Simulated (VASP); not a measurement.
MoN2: geometry relaxation (part 4 of 4)

The same run, continued: MoN2 (3 atoms in the cell); Kohn-Sham DFT of a periodic cell, LDA, VASP PAW LDA potentials, recommended, no spin polarisation (VASP 6.6.1); cutoff 350 eV, 6×6×6 k-mesh, Gaussian smearing of 0.02 eV. 

Geometry of the input (Å; fractional positions):
```
1.4708  0.8491  4.0073
-1.4708  0.8491  4.0073
0.0000  -1.6983  4.0073
Mo 0.0036  0.0036  0.0036
N  0.2384  0.2384  0.2384
N  0.4180  0.4180  0.4180
```

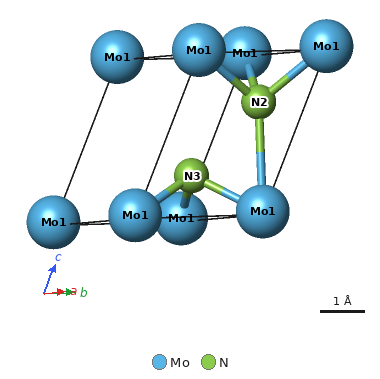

**Figure 1.** The geometry at step 18, counting from 0 (ball-and-stick view of the reduced cell, seen at an oblique angle; atoms are numbered from 1 in the order of the input).

### Trajectory as extended XYZ, continued
```
3
Lattice="1.4905 0.8606 3.7326 -1.4905 0.8606 3.7326 0.0000 -1.7211 3.7326" Properties=species:S:1:pos:R:3:forces:R:3 step=16 energy=-29.35841
Mo    0.0000    0.0000    0.0728    0.0000   0.0000   0.0030
N     0.0000    0.0000    2.6009    0.0000   0.0000   0.0017
N     0.0000    0.0000    4.7168    0.0000   0.0000  -0.0047
3
Lattice="1.4905 0.8606 3.7332 -1.4905 0.8606 3.7332 0.0000 -1.7211 3.7332" Properties=species:S:1:pos:R:3:forces:R:3 step=17 energy=-29.35841
Mo    0.0000    0.0000    0.0727    0.0000   0.0000   0.0050
N     0.0000    0.0000    2.6016    0.0000   0.0000  -0.0008
N     0.0000    0.0000    4.7174    0.0000   0.0000  -0.0041
3
Lattice="1.4905 0.8605 3.7336 -1.4905 0.8605 3.7336 0.0000 -1.7211 3.7336" Properties=species:S:1:pos:R:3:forces:R:3 step=18 energy=-29.35841
Mo    0.0000    0.0000    0.0726    0.0000   0.0000   0.0061
N     0.0000    0.0000    2.6021    0.0000   0.0000  -0.0026
N     0.0000    0.0000    4.7179    0.0000   0.0000  -0.0036
3
Lattice="1.4905 0.8605 3.7339 -1.4905 0.8605 3.7339 0.0000 -1.7210 3.7339" Properties=species:S:1:pos:R:3:forces:R:3 step=19 energy=-29.35841
Mo    0.0000    0.0000    0.0728    0.0000   0.0000  -0.0012
N     0.0000    0.0000    2.6022    0.0000   0.0000   0.0001
N     0.0000    0.0000    4.7181    0.0000   0.0000   0.0011
```

### Key numbers

| quantity | value |
| --- | --- |
| outcome | converged |
| space group (tolerance 0.01 Å) | R3m (160) |
| electrons treated | 24 |
| free energy | −29.3584 eV |
| gap on the k-point mesh | none (metallic) |
| pressure | 0.01 GPa |
| final volume | 28.73 Å³ |
| largest force (length of the vector) at the end | 0.001 eV/Å |
| final cell | a = 4.111 Å, b = 4.111 Å, c = 4.111 Å, α = 42.51°, β = 42.51°, γ = 42.51° |
| wall time | 2 min |
| peak memory | 0.14 GiB |

Hardware used: one MPI rank of Intel Xeon Platinum 8488C (Sapphire Rapids). The host was shared with other jobs.

Follow-up:

There is a fault in the input of the VASP run above. ENCUT = 350 eV lies below the default cutoff (ENMAX) of the N potential. An incomplete basis shows most in the stress, where it acts as a false pressure (Pulay stress), and so also in a relaxed cell. The usual choice for stresses is about 1.3 times the largest ENMAX.

The run was repeated with this line in the INCAR, all else as before:

```
ENCUT = 520
```

|  | first run | second run |
| --- | --- | --- |
| relaxed volume per atom (Å³) | 9.58 | 10.13 |
| relaxed length of the first cell vector (Å) | 4.111 | 4.151 |

With the change the relaxed volume per atom grows by 0.55 Å³ (5.7 %). As far as this setting goes, the second run's values are the better ones. But the second run ends far from its input cell, whose plane waves it kept, so it should be relaxed again from there. The other settings and the input cell are as before, and weren't tested.

Both runs used VASP 6.6.1, the later one in a build with local bug fixes that don't change this comparison. The second took 188 s on one core of an Intel Xeon 6975P-C, on a shared host.

The calculation was started with:

```sh
cat potpaw_LDA.64/Mo_sv/POTCAR potpaw_LDA.64/N/POTCAR > POTCAR
mpirun -np 1 vasp_std > vasp.out
```
